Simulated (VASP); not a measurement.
The cell of HfScBr3 in space group Pm-3m. The cell is taken from the geometry relaxed with VASP Kohn-Sham DFT of a periodic cell, PBE, VASP PAW PBE potentials, recommended in VASP; the starting structure was generated, so it need not be a known form of this composition.

```xyz
5
Lattice="5.2967 0.0000 0.0000 0.0000 5.2967 0.0000 0.0000 0.0000 5.2967" Properties=species:S:1:pos:R:3 pbc="T T T"
Hf    0.0000    0.0000    0.0000
Sc    2.6484    2.6484    2.6484
Br    0.0000    2.6484    2.6484
Br    2.6484    0.0000    2.6484
Br    2.6484    2.6484    0.0000
```

Take as void every point where the procrystal density (the sum of the densities of spherically averaged neutral Hartree-Fock atoms) is below 0.01 e/bohr³. From Rb on the atoms have core potentials, so only their outer electrons count. What do the voids look like?

Answer. The voids take about 27 % of the cell (40 Å³ of 148.6 Å³) and are bounded by about 110 Å² of surface per cell. Where they connect, they form a three-dimensional network.

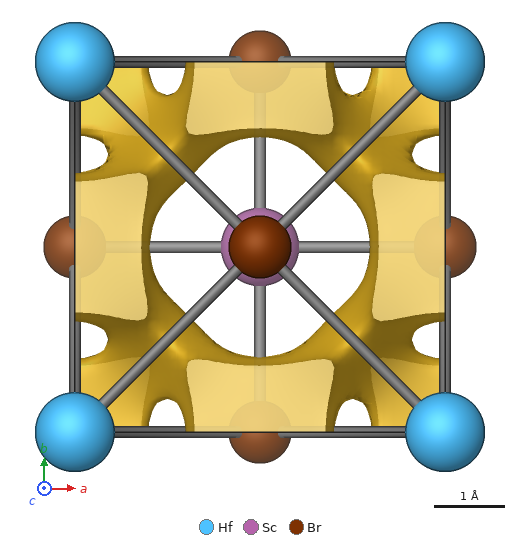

The voids drawn in 1×1×1 cells, view along the c axis. Pale faces close the region where the drawn box cuts it.

Timing: the PBE cell relaxation behind this (5 atoms in its input) took 20 min of wall time on one MPI rank of Intel Xeon Platinum 8488C (Sapphire Rapids). The command was `mpirun -np 1 vasp_std > vasp.out`. The host was shared with other jobs, which can slow a run.

Checking the settings:

There is a warning in the output of the VASP run above:

```
Your highest band is occupied at some k-points! Unless you are
performing a calculation for an insulator or semiconductor, without
unoccupied bands, you have included TOO FEW BANDS!! Please increase
the parameter NBANDS in file INCAR to ensure that the highest band
is unoccupied at all k-points. It is always recommended to include
a few unoccupied bands to accelerate the convergence of
molecular-dynamics runs (even for insulators or semiconductors),
since the presence of unoccupied bands improves wavefunction
prediction and helps to suppress 'band-crossings'.
```

With 25 bands the highest one wasn't always empty. A run without an empty band can't tell whether further states should be occupied, and if they should, its results are off.

So the calculation was run again with this line in the INCAR, all else as before:

```
NBANDS = 35
```

The warning no longer appears.

|  | first run | second run |
| --- | --- | --- |
| relaxed volume per atom (Å³) | 29.72 | 29.76 |
| relaxed length of the first cell vector (Å) | 5.297 | 5.299 |

Here the values hardly move, which could only be known by checking. The table's cell vectors are those of the input file, which needn't be the axes named or drawn above.

Both runs used VASP 6.6.1, the later one in a build with local bug fixes. The second took 6.0 min on one core of an Intel Xeon 6975P-C, on a shared host.
